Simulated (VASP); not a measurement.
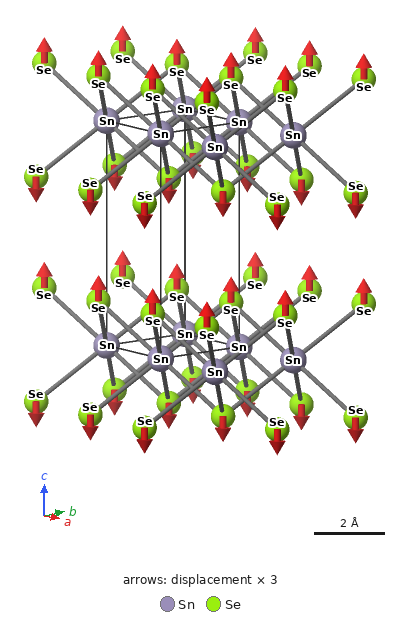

A relaxation of solid SnSe2 (set up in P-3m1). The starting structure is drawn; red arrows show the displacements (the part carried along by the change of the cell is left out), magnified 3 times.

The picture is a ball-and-stick view of the cell of the calculation, repeated 2 × 1 × 1 with one cell outlined, seen slightly off an axis.

The run lets cell and atoms move.

These are results of Kohn-Sham DFT of a periodic cell, PBEsol with D3(BJ), VASP PAW PBE potentials, recommended in VASP 6.6.1, not measurements.

The input:
```
ALGO     = Normal         # electronic algorithm
EDIFF    = 1E-6           # SCF threshold, eV
EDIFFG   = -0.01          # ionic threshold
ENCUT    = 200            # plane-wave cutoff, eV
GGA      = PS             # functional
IBRION   = 2              # ionic algorithm
ISIF     = 3              # what is computed and relaxed
ISMEAR   = 0              # smearing method
IVDW     = 12             # dispersion correction
LASPH    = True           # aspherical terms in the spheres
LCHARG   = False          # write CHGCAR
LREAL    = False          # projectors in reciprocal space
LWAVE    = False          # write WAVECAR
NELM     = 100            # most SCF steps
NSW      = 40             # ionic steps
PREC     = Accurate       # precision mode
SIGMA    = 0.02           # smearing width, eV
```

Launched with:
```bash
cat potpaw_PBE.64/Sn_d/POTCAR potpaw_PBE.64/Se/POTCAR > POTCAR
mpirun -np 1 vasp_std > vasp.out
```

**Atoms of which element are displaced furthest, and by how much?**

Selenium: up to 0.25 Å, against 0.00 Å for tin.

**What happened in the run?**

After 19 geometry steps the energy has fallen by 151 meV per atom. Largest force component: 0.6 eV/Å at the start, 0.0037 eV/Å at the end. Pressure: −7.39 GPa at the start and 0.02 GPa at the end. The largest moves relative to the cell, 0.25 Å, are those of Se atoms. Sn stays in place. The volume changes by −16.2 %, with a = b 3.837 → 3.728 Å (−2.8 %), c 6.504 → 5.772 Å (−11.2 %). Among the contacts that change: Se–Se 4.101 → 3.346 Å, Se–Sn 2.690 → 2.685 Å. Bond angles that change, for instance: Se–Sn–Se 91.0° → 87.9°, Sn–Se–Sn 91.0° → 87.9°, Se–Sn–Se 89.0° → 92.1°. The space group stays P-3m1 (No. 164). At step 1 the optimiser overshot: the energy rose above the start, and the next steps came back. The volume changes by over a tenth within one run on a fixed set of plane waves, so the end point should be relaxed again from the new cell.

The PBEsol+D3(BJ) cell relaxation behind this (3 atoms in its input) needed 97 s of wall time on one MPI rank of Intel Xeon 6975P-C (Granite Rapids). The host was shared with other jobs.

Refining the calculation:

A setting needs another look in the VASP run above. ENCUT = 200 eV lies below the default cutoff (ENMAX) of the Sn_d potential. An incomplete basis shows most in the stress, where it acts as a false pressure (Pulay stress), and so also in a relaxed cell. The usual choice for stresses is about 1.3 times the largest ENMAX.

So the calculation was run again with this line in the INCAR, and nothing else changed:

```
ENCUT = 320
```

|  | first run | second run |
| --- | --- | --- |
| relaxed volume per atom (Å³) | 23.15 | 23.86 |
| relaxed length of the first cell vector (Å) | 3.728 | 3.788 |
| relaxed length of the third cell vector (Å) | 5.772 | 5.760 |

With the change the relaxed volume per atom grows by 0.71 Å³ (3.1 %). As far as this setting goes, the second run's values are the better ones. But the second run ends far from its input cell, whose plane waves it kept, so it should be relaxed again from there. The other settings and the input cell are as before, and weren't tested. The table's cell vectors are those of the input file, which needn't be the axes named or drawn above.

Both runs used VASP 6.6.1, the later one in a build with local bug fixes that don't change this comparison. The second took 227 s on one core of an Intel Xeon 6975P-C, on a shared host.
